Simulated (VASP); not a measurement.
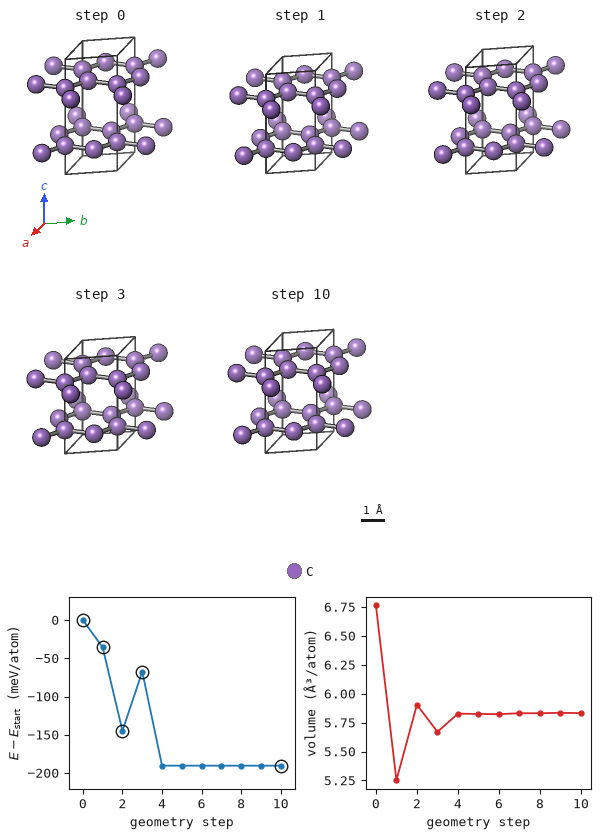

Frames of a relaxation of crystalline C (set up in P6_3/mmc), marked on the history of the run. A ball-and-stick model of the cell of the calculation, seen from a free direction.

The run lets cell and atoms move.

Computed with Kohn-Sham DFT of a periodic cell, PBE with D3(BJ), VASP PAW PBE potentials, recommended in VASP 6.6.1.

Input file:
```
PREC     = Accurate       # precision mode
ENCUT    = 200            # plane-wave cutoff, eV
EDIFF    = 1E-7           # SCF threshold, eV
ISMEAR   = 0              # smearing method
SIGMA    = 0.02           # smearing width, eV
LREAL    = False          # projectors in reciprocal space
LASPH    = True           # aspherical terms in the spheres
NELM     = 100            # most SCF steps
ALGO     = Normal         # electronic algorithm
ISIF     = 3              # what is computed and relaxed
LWAVE    = False          # write WAVECAR
LCHARG   = False          # write CHGCAR
GGA      = PE             # functional
IVDW     = 12             # dispersion correction
IBRION   = 2              # ionic algorithm
NSW      = 80             # ionic steps
EDIFFG   = -0.002         # ionic threshold
```

Run as
```bash
cat potpaw_PBE.64/C/POTCAR > POTCAR
mpirun -np 1 vasp_std > vasp.out
```

### Describe the path.

Over 10 geometry steps the energy falls by 190 meV per atom. All forces vanish by symmetry, so only the cell relaxes. Pressure: −39.23 GPa at the start and 0.02 GPa at the end. The atoms keep their places relative to the cell (all moves are under 0.005 Å). The volume changes by −13.8 %, with a = b 2.372 → 2.341 Å (−1.3 %), c 5.552 → 4.914 Å (−11.5 %). Near-neighbour distances that change, for instance: C–C 1.369 → 1.352 Å. The space group stays P6_3/mmc (No. 194). The volume changes by over a tenth within one run on a fixed set of plane waves, so the end point should be relaxed again from the new cell. It ran on 1 thread of Intel(R) Xeon(R) Platinum 8488C (Sapphire Rapids) (shared host). From step 0 to 1: volume −22.3 %, energy −35.8 meV per atom. From step 1 to 2: volume +12.4 %, energy −109 meV per atom. From step 2 to 3: volume −4.0 %, energy +77.3 meV per atom. From step 3 to 10: volume +2.9 %, energy −123 meV per atom.

```csv
step,"E − E(0), meV/atom","pressure, GPa","volume, Å³/atom"
0,0.00,-39.23,6.763
1,-35.79,85.35,5.252
2,-144.79,16.38,5.905
3,-67.44,-19.73,5.670
4,-190.41,1.04,5.828
5,-190.45,0.62,5.825
6,-190.43,0.33,5.823
7,-190.46,0.12,5.831
8,-190.46,0.13,5.831
9,-190.46,-0.30,5.835
10,-190.46,0.02,5.832
```

Cost: the PBE+D3(BJ) cell relaxation behind this (4 atoms in its input) needed 33 s (wall time) on one MPI rank of Intel Xeon Platinum 8488C (Sapphire Rapids). The machine was shared with other jobs, which can slow a run.

Refining the calculation:

There is a fault in the input of the VASP run above. ENCUT = 200 eV lies below the default cutoff (ENMAX) of the C potential. An incomplete basis shows most in the stress, where it acts as a false pressure (Pulay stress), and so also in a relaxed cell. The usual choice for stresses is about 1.3 times the largest ENMAX.

The run was repeated with this line in the INCAR, all else as before:

```
ENCUT = 520
```

|  | first run | second run |
| --- | --- | --- |
| relaxed volume per atom (Å³) | 5.83 | 8.48 |
| relaxed length of the first cell vector (Å) | 2.341 | 2.465 |
| relaxed length of the third cell vector (Å) | 4.914 | 6.446 |

With the change the relaxed volume per atom grows by 2.65 Å³ (45 %). As far as this setting goes, the second run's values are the better ones. But the second run ends far from its input cell, whose plane waves it kept, so it should be relaxed again from there. The other settings and the input cell are as before, and weren't tested.

Both runs used VASP 6.6.1, the later one in a build with local bug fixes that don't change this comparison. The second took 60 s on one core of an Intel Xeon 6975P-C, on a shared host.
